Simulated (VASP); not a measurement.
## Run report: Ni, geometry relaxation (part 3 of 3)

Ni (Fm-3m, 1 atom in the cell); Kohn-Sham DFT of a periodic cell, PBE, VASP PAW PBE potentials, recommended, spin-polarised (VASP 6.6.1); cutoff 200 eV, 20×20×20 k-mesh, Gaussian smearing of 0.1 eV, collinear spins. The structure derives from an entry of the Crystallography Open Database.

Geometry of the input (Å; fractional positions):
```
-0.0000  1.6613  1.6613
1.6613  -0.0000  1.6613
1.6613  1.6613  -0.0000
Ni -0.0000  1.0000  0.0000
```

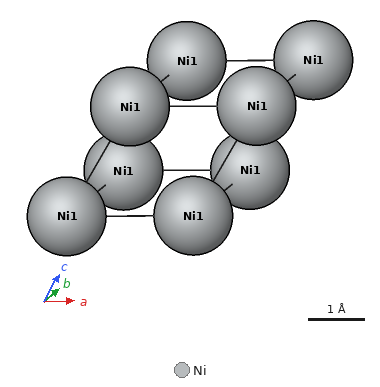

The geometry at step 4, counting from 0 (spheres-only view of the cell of the calculation, seen at an oblique angle; atoms are numbered from 1 in the order of the input).

Parts of OUTCAR, continued
```
  FORCE on cell =-STRESS in cart. coord.  units (eV):
  Direction    XX          YY          ZZ          XY          YZ          ZX
  --------------------------------------------------------------------------------------
  -------------------------------------------------------------------------------------
  Total       -0.0029377     -0.0029377     -0.0029377      0.0000000      0.0000000     -0.0000000
  in kB       -0.5582997     -0.5582997     -0.5582997      0.0000000      0.0000000     -0.0000000
  external PRESSURE =      -0.5582997 kB  Pullay stress =       0.0000000 kB

 VOLUME and BASIS-vectors are now :
 -----------------------------------------------------------------------------
  energy-cutoff  :      200.00
  volume of cell :        8.43
      direct lattice vectors                 reciprocal lattice vectors
    -0.000000000  1.615378291  1.615378291    -0.309525021  0.309525021  0.309525021
     1.615378291  0.000000000  1.615378291     0.309525021 -0.309525021  0.309525021
     1.615378291  1.615378291  0.000000000     0.309525021  0.309525021 -0.309525021

 POSITION                                       TOTAL-FORCE (eV/Angst)
 -----------------------------------------------------------------------------------
      0.00000      0.00000      0.00000         0.000000      0.000000      0.000000
 -----------------------------------------------------------------------------------
    total drift:                               -0.000000      0.000000     -0.000000

  FREE ENERGIE OF THE ION-ELECTRON SYSTEM (eV)
  ---------------------------------------------------
  free  energy   TOTEN  =        -5.0010930975 eV

  energy  without entropy=       -4.9857940478  energy(sigma->0) =       -4.99344357

--------------------------------------- Ionic step        6  -------------------------------------------

 number of electron       9.9999957 magnetization      -0.0004497

------------------------ aborting loop because EDIFF is reached ----------------------------------------

  FORCE on cell =-STRESS in cart. coord.  units (eV):
  Direction    XX          YY          ZZ          XY          YZ          ZX
  --------------------------------------------------------------------------------------
  -------------------------------------------------------------------------------------
  Total        0.0892520      0.0892520      0.0892520      0.0000000      0.0000000      0.0000000
  in kB       16.9909494     16.9909494     16.9909494      0.0000000      0.0000000      0.0000000
  external PRESSURE =      16.9909494 kB  Pullay stress =       0.0000000 kB

 VOLUME and BASIS-vectors are now :
 -----------------------------------------------------------------------------
  energy-cutoff  :      200.00
  volume of cell :        8.42
      direct lattice vectors                 reciprocal lattice vectors
    -0.000000000  1.614458903  1.614458903    -0.309701287  0.309701287  0.309701287
     1.614458903  0.000000000  1.614458903     0.309701287 -0.309701287  0.309701287
     1.614458903  1.614458903  0.000000000     0.309701287  0.309701287 -0.309701287

 POSITION                                       TOTAL-FORCE (eV/Angst)
 -----------------------------------------------------------------------------------
      0.00000      0.00000      0.00000         0.000000     -0.000000      0.000000
 -----------------------------------------------------------------------------------
    total drift:                               -0.000000     -0.000000     -0.000000

  FREE ENERGIE OF THE ION-ELECTRON SYSTEM (eV)
  ---------------------------------------------------
  free  energy   TOTEN  =        -5.0010215727 eV

  energy  without entropy=       -4.9857715563  energy(sigma->0) =       -4.99339656

--------------------------------------- Ionic step        7  -------------------------------------------

 number of electron       9.9999979 magnetization       0.0006068

 number of electron       9.9999979 magnetization      -0.0000593

------------------------ aborting loop because EDIFF is reached ----------------------------------------

  FORCE on cell =-STRESS in cart. coord.  units (eV):
  Direction    XX          YY          ZZ          XY          YZ          ZX
  --------------------------------------------------------------------------------------
  -------------------------------------------------------------------------------------
  Total       -0.4942521     -0.4942521     -0.4942521      0.0000000      0.0000000      0.0000000
  in kB      -93.0964491    -93.0964491    -93.0964491      0.0000000      0.0000000      0.0000000
  external PRESSURE =     -93.0964491 kB  Pullay stress =       0.0000000 kB

 VOLUME and BASIS-vectors are now :
 -----------------------------------------------------------------------------
  energy-cutoff  :      200.00
  volume of cell :        8.51
      direct lattice vectors                 reciprocal lattice vectors
     0.000000000  1.620187690  1.620187690    -0.308606221  0.308606221  0.308606221
     1.620187690  0.000000000  1.620187690     0.308606221 -0.308606221  0.308606221
     1.620187690  1.620187690  0.000000000     0.308606221  0.308606221 -0.308606221

 POSITION                                       TOTAL-FORCE (eV/Angst)
 -----------------------------------------------------------------------------------
      1.62019      1.62019      0.00000         0.000000      0.000000     -0.000000
 -----------------------------------------------------------------------------------
    total drift:                                0.000000      0.000000     -0.000000

  FREE ENERGIE OF THE ION-ELECTRON SYSTEM (eV)
  ---------------------------------------------------
  free  energy   TOTEN  =        -4.9988605745 eV

  energy  without entropy=       -4.9833050834  energy(sigma->0) =       -4.99108283

--------------------------------------- Ionic step        8  -------------------------------------------

 number of electron       9.9999960 magnetization      -0.0001847

 number of electron       9.9999960 magnetization       0.0000598

 Free energy of the ion-electron system (eV)
  ---------------------------------------------------
  ext. energy  EPLUGINS =         0.00000000
  ---------------------------------------------------
  free energy    TOTEN  =        -5.00109331 eV

  energy without entropy =       -4.98579680  energy(sigma->0) =       -4.99344505

 E-fermi :  13.1836     XC(G=0): -14.8216

 val. band max:       13.1750223394   @ k =   0.5000   0.1000   0.0500
 cond. band min:      13.1843629256   @ k =  -0.3500   0.3500   0.1500
 fundamental gap:      0.0093405862
 Fermi energy:        13.1836255451

 spin component 1

 k-point     1 :       0.0000    0.0000    0.0000
  band No.  band energies     occupation
      1       2.5672      1.00000
      2      10.3957      1.00000
      3      10.3957      1.00000
      4      10.3957      1.00000
      5      12.0440      1.00000
      6      12.0440      1.00000
      7      39.4028      0.00000
      8      45.3443      0.00000
      9      45.3443      0.00000

 k-point     2 :       0.0500    0.0000    0.0000
  band No.  band energies     occupation
      1       2.6864      1.00000
      2      10.3572      1.00000
      3      10.4285      1.00000
      4      10.4285      1.00000
      5      12.0308      1.00000
      6      12.0308      1.00000
      7      39.2725      0.00000
      8      43.8826      0.00000
      9      45.2329      0.00000

 k-point     3 :       0.1000    0.0000    0.0000
  band No.  band energies     occupation
      1       3.0382      1.00000
      2      10.2513      1.00000
      3      10.5170      1.00000
      4      10.5170      1.00000
      5      12.0015      1.00000
      6      12.0015      1.00000
      7      38.4908      0.00000
      8      41.8389      0.00000
      9      44.9594      0.00000

 k-point     4 :       0.1500    0.0000    0.0000
  band No.  band energies     occupation
      1       3.6043      1.00000
      2      10.1070      1.00000
      3      10.6290      1.00000
      4      10.6290      1.00000
      5      11.9885      1.00000
      6      11.9885      1.00000
      7      36.3978      0.00000
      8      40.8841      0.00000
      9      44.6302      0.00000

 k-point     5 :       0.2000    0.0000    0.0000
  band No.  band energies     occupation
      1       4.3473      1.00000
      2       9.9718      1.00000
      3      10.6964      1.00000
      4      10.6964      1.00000
      5      11.9735      1.00000
      6      11.9735      1.00000
      7      33.6909      0.00000
      8      40.3817      0.00000
      9      44.2942      0.00000

 [... the levels of 18 k-points are left out ...]

 k-point    24 :      -0.3500    0.0500    0.0000
  band No.  band energies     occupation
      1       6.8670      1.00000
      2      10.4372      1.00000
      3      10.5189      1.00000
      4      10.6806      1.00000
      5      12.6320      1.00000
      6      13.1432      0.71614
      7      25.1631      0.00000
      8      37.9306      0.00000
      9      41.7891      0.00000

 [... further k-points ...]

 spin component 2

 k-point     1 :       0.0000    0.0000    0.0000
  band No.  band energies     occupation
      1       2.5673      1.00000
      2      10.3957      1.00000
      3      10.3957      1.00000
      4      10.3957      1.00000
      5      12.0441      1.00000
      6      12.0441      1.00000
      7      39.4028      0.00000
      8      45.3443      0.00000
      9      45.3443      0.00000

 k-point     2 :       0.0500    0.0000    0.0000
  band No.  band energies     occupation
      1       2.6864      1.00000
      2      10.3572      1.00000
      3      10.4285      1.00000
      4      10.4285      1.00000
      5      12.0309      1.00000
      6      12.0309      1.00000
      7      39.2726      0.00000
      8      43.8826      0.00000
      9      45.2329      0.00000

 k-point     3 :       0.1000    0.0000    0.0000
  band No.  band energies     occupation
      1       3.0382      1.00000
      2      10.2514      1.00000
      3      10.5170      1.00000
      4      10.5170      1.00000
      5      12.0015      1.00000
      6      12.0015      1.00000
      7      38.4909      0.00000
      8      41.8390      0.00000
      9      44.9594      0.00000

 k-point     4 :       0.1500    0.0000    0.0000
  band No.  band energies     occupation
      1       3.6044      1.00000
      2      10.1070      1.00000
      3      10.6291      1.00000
      4      10.6291      1.00000
      5      11.9886      1.00000
      6      11.9886      1.00000
      7      36.3979      0.00000
      8      40.8841      0.00000
      9      44.6303      0.00000

 k-point     5 :       0.2000    0.0000    0.0000
  band No.  band energies     occupation
      1       4.3473      1.00000
      2       9.9718      1.00000
      3      10.6964      1.00000
      4      10.6964      1.00000
      5      11.9736      1.00000
      6      11.9736      1.00000
      7      33.6910      0.00000
      8      40.3818      0.00000
      9      44.2942      0.00000

 [... the levels of 18 k-points are left out ...]

 k-point    24 :      -0.3500    0.0500    0.0000
  band No.  band energies     occupation
      1       6.8670      1.00000
      2      10.4373      1.00000
      3      10.5190      1.00000
      4      10.6806      1.00000
      5      12.6321      1.00000
      6      13.1433      0.71584
      7      25.1632      0.00000
      8      37.9306      0.00000
      9      41.7892      0.00000

 [... further k-points ...]

------------------------ aborting loop because EDIFF is reached ----------------------------------------

  FORCE on cell =-STRESS in cart. coord.  units (eV):
  Direction    XX          YY          ZZ          XY          YZ          ZX
  --------------------------------------------------------------------------------------
  -------------------------------------------------------------------------------------
  Total        0.0013190      0.0013190      0.0013190     -0.0000000     -0.0000000      0.0000000
  in kB        0.2506842      0.2506842      0.2506842     -0.0000000     -0.0000000      0.0000000
  external PRESSURE =       0.2506842 kB  Pullay stress =       0.0000000 kB

 VOLUME and BASIS-vectors are now :
 -----------------------------------------------------------------------------
  energy-cutoff  :      200.00
  volume of cell :        8.43
      direct lattice vectors                 reciprocal lattice vectors
    -0.000000000  1.615331363  1.615331363    -0.309534013  0.309534013  0.309534013
     1.615331363  0.000000000  1.615331363     0.309534013 -0.309534013  0.309534013
     1.615331363  1.615331363  0.000000000     0.309534013  0.309534013 -0.309534013

 POSITION                                       TOTAL-FORCE (eV/Angst)
 -----------------------------------------------------------------------------------
      0.00000      0.00000      0.00000         0.000000      0.000000     -0.000000
 -----------------------------------------------------------------------------------
    total drift:                               -0.000000      0.000000     -0.000000

  FREE ENERGIE OF THE ION-ELECTRON SYSTEM (eV)
  ---------------------------------------------------
  free  energy   TOTEN  =        -5.0010933075 eV

  energy  without entropy=       -4.9857967999  energy(sigma->0) =       -4.99344505

 reached required accuracy - stopping structural energy minimisation

 total charge

# of ion       s       p       d       tot
------------------------------------------
    1        0.620   0.770   8.611  10.001

 magnetization (x)

# of ion       s       p       d       tot
------------------------------------------
    1        0.000   0.000   0.000   0.000
```

CONTCAR
```
Ni
   1.00000000000000
    -0.0000000000000000    1.6153313634160322    1.6153313634160322
     1.6153313634160322    0.0000000000000000    1.6153313634160322
     1.6153313634160322    1.6153313634160322    0.0000000000000000
  Ni
     1
Direct
     0.0000000000000000    0.0000000000000000    0.0000000000000000

  0.00000000E+00  0.00000000E+00  0.00000000E+00
```

Trajectory as extended XYZ (Å, eV, eV/Å), 8 frames, from step=0 to step=7
```
1
Lattice="0.0000 1.6613 1.6613 1.6613 0.0000 1.6613 1.6613 1.6613 0.0000" Properties=species:S:1:pos:R:3:forces:R:3 step=0 energy=-4.83137
Ni    0.0000    0.0000    0.0000    0.0000   0.0000   0.0000
1
Lattice="-0.0000 1.2724 1.2724 1.2724 0.0000 1.2724 1.2724 1.2724 0.0000" Properties=species:S:1:pos:R:3:forces:R:3 step=1 energy=9.87444
Ni    0.0000    0.0000    0.0000    0.0000   0.0000   0.0000
1
Lattice="-0.0000 1.6236 1.6236 1.6236 0.0000 1.6236 1.6236 1.6236 0.0000" Properties=species:S:1:pos:R:3:forces:R:3 step=2 energy=-4.99458
Ni    0.0000    0.0000    0.0000    0.0000   0.0000   0.0000
1
Lattice="-0.0000 1.6175 1.6175 1.6175 0.0000 1.6175 1.6175 1.6175 0.0000" Properties=species:S:1:pos:R:3:forces:R:3 step=3 energy=-5.00066
Ni    0.0000    0.0000    0.0000    0.0000   0.0000   0.0000
1
Lattice="-0.0000 1.6154 1.6154 1.6154 0.0000 1.6154 1.6154 1.6154 0.0000" Properties=species:S:1:pos:R:3:forces:R:3 step=4 energy=-5.00109
Ni    0.0000    0.0000    0.0000    0.0000   0.0000   0.0000
1
Lattice="-0.0000 1.6145 1.6145 1.6145 0.0000 1.6145 1.6145 1.6145 0.0000" Properties=species:S:1:pos:R:3:forces:R:3 step=5 energy=-5.00102
Ni    0.0000    0.0000    0.0000    0.0000   0.0000   0.0000
1
Lattice="0.0000 1.6202 1.6202 1.6202 0.0000 1.6202 1.6202 1.6202 0.0000" Properties=species:S:1:pos:R:3:forces:R:3 step=6 energy=-4.99886
Ni    1.6202    1.6202    0.0000    0.0000   0.0000   0.0000
1
Lattice="-0.0000 1.6153 1.6153 1.6153 0.0000 1.6153 1.6153 1.6153 0.0000" Properties=species:S:1:pos:R:3:forces:R:3 step=7 energy=-5.00109
Ni    0.0000    0.0000    0.0000    0.0000   0.0000   0.0000
```

Key numbers

| quantity | value |
| --- | --- |
| outcome | converged |
| space group (tolerance 0.01 Å) | Fm-3m (225) |
| electrons treated | 10 |
| free energy | −5.0011 eV |
| gap on the k-point mesh | none (metallic) |
| net moment of the cell | 0.00 μB |
| pressure | 0.03 GPa |
| final volume | 8.43 Å³ |
| largest force (length of the vector) at the end | under 0.001 eV/Å |
| final cell | a = 2.284 Å, b = 2.284 Å, c = 2.284 Å, α = 60.00°, β = 60.00°, γ = 60.00° |
| hardware | 1 thread of Intel Xeon @ 2.50GHz (Skylake/Cascade Lake), 128 GiB of memory available, shared host |
| wall time | 93 s |
| peak memory | 0.14 GiB |

Notes

The volume changed by more than 5 % on the plane waves of the start, so the result carries a basis error; a second relaxation from the end is advised.

Checking the settings:

There is a fault in the input of the VASP run above. ENCUT = 200 eV lies below the default cutoff (ENMAX) of the Ni potential. An incomplete basis shows most in the stress, where it acts as a false pressure (Pulay stress), and so also in a relaxed cell. The usual choice for stresses is about 1.3 times the largest ENMAX.

So the calculation was run again with this line in the INCAR, all else as before:

```
ENCUT = 360
```

|  | first run | second run |
| --- | --- | --- |
| relaxed volume per atom (Å³) | 8.43 | 10.88 |
| relaxed length of the first cell vector (Å) | 2.284 | 2.487 |
| size of the cell's net moment (μB) | 0.00 | 0.63 |

With the change the relaxed volume per atom grows by 2.45 Å³ (29 %) and the net moment rises by 0.63 μB. The two runs also end with different moments, so these changes may include one of magnetic state.

Both runs used VASP 6.6.1, the later one in a build with local bug fixes that don't change this comparison. The second took 139 s on one core of an Intel Xeon Platinum 8375C, on a shared host.

The calculation was started with:

```sh
cat potpaw_PBE.64/Ni/POTCAR > POTCAR
mpirun -np 1 vasp_std > vasp.out
```
